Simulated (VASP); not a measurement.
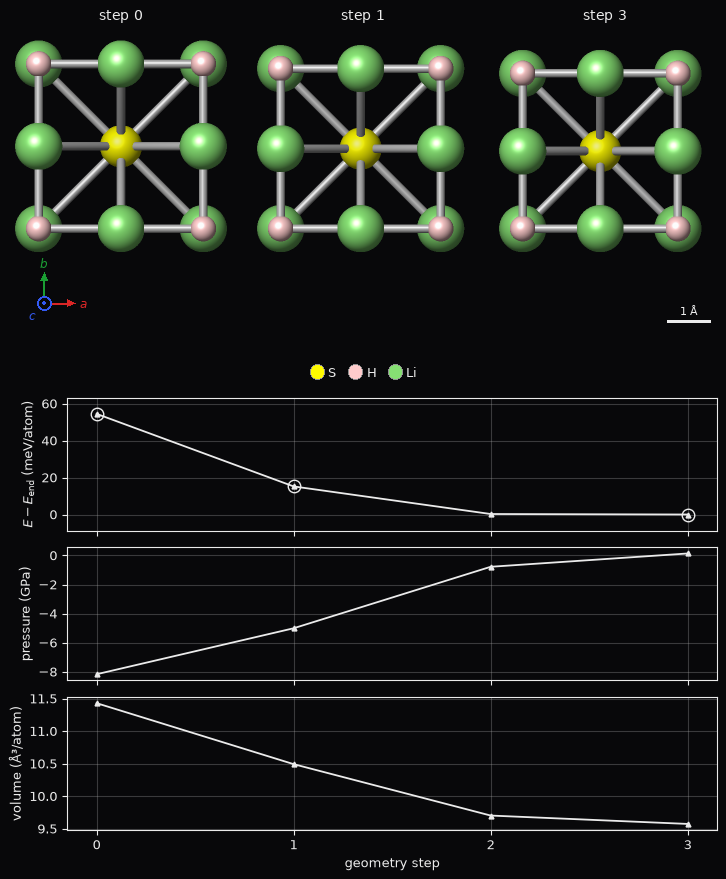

Frames of a relaxation of crystalline Li$_{3}$HS (a generated structure, set up in Pm-3m), marked on the history of the run. A ball-and-stick model of the cell of the calculation, seen along the c axis.

The run lets cell and atoms move.

All numbers below come from VASP 6.6.1, Kohn-Sham DFT of a periodic cell, PBE, VASP PAW PBE potentials, soft.

Input file:
```
SYSTEM = Li3HS
  PREC = Accurate
  ENCUT = 300
  EDIFF = 1E-6
  ISMEAR = 0
  SIGMA = 0.03
  LREAL = .False.
  LASPH = .True.
  NELM = 80
  ALGO = Normal
  ISIF = 3
  LWAVE = .False.
  LCHARG = .False.
  GGA = PE
  IBRION = 2
  NSW = 90
  EDIFFG = -0.01
```

Run as
```bash
cat potpaw_PBE.64/S/POTCAR potpaw_PBE.64/H_s/POTCAR potpaw_PBE.64/Li_sv/POTCAR > POTCAR
mpirun -np 1 vasp_std > vasp.out
```

What happens along the run?

Answer. The atoms keep their places relative to the cell (all moves are under 0.005 Å). The volume changes by −16.2 %, with a = b = c 3.852 → 3.631 Å (−5.7 %). Among the contacts that change: Li–S 2.724 → 2.567 Å, H–Li 1.926 → 1.815 Å. The space group stays Pm-3m (No. 221). Over 3 geometry steps the energy falls by 54.5 meV per atom. All forces vanish by symmetry, so only the cell relaxes. The pressure goes from −8.17 to 0.14 GPa. The volume changes by over a tenth within one run on a fixed set of plane waves, so the end point should be relaxed again from the new cell. It ran on 1 thread of Intel(R) Xeon(R) Platinum 8488C (Sapphire Rapids) (shared host). From step 0 to 1: volume −8.2 %, energy −39.3 meV per atom. From step 1 to 3: volume −8.8 %, energy −15.2 meV per atom.

```
step  E − E(0), meV/atom  pressure, GPa  volume, Å³/atom
   0                0.00          -8.17           11.430
   1              -39.27          -5.01           10.493
   2              -54.20          -0.78            9.703
   3              -54.47           0.14            9.574
```

The PBE cell relaxation behind this (5 atoms in its input) took 9.5 s (wall time) on one MPI rank of Intel Xeon Platinum 8488C (Sapphire Rapids). The machine was shared with other jobs, which can slow a run.

A closer look at the VASP input:

There is a fault in the input of the VASP run above. ENCUT = 300 eV lies below the default cutoff (ENMAX) of the Li_sv potential. An incomplete basis shows most in the stress, where it acts as a false pressure (Pulay stress), and so also in a relaxed cell. The usual choice for stresses is about 1.3 times the largest ENMAX.

So the calculation was run again with this line in the INCAR, and nothing else changed:

```
ENCUT = 650
```

|  | first run | second run |
| --- | --- | --- |
| relaxed volume per atom (Å³) | 9.57 | 10.93 |
| relaxed length of the first cell vector (Å) | 3.631 | 3.794 |
| gap on the k mesh (eV) | 4.95 | 4.16 |

With the change the relaxed volume per atom grows by 1.36 Å³ (14 %) and the gap falls by 0.79 eV. As far as this setting goes, the second run's values are the better ones. The other settings and the input cell are as before, and weren't tested.

Both runs used VASP 6.6.1, the later one in a build with local bug fixes that don't change this comparison. The second took 18 s on one core of an Intel Xeon 6975P-C, on a shared host.
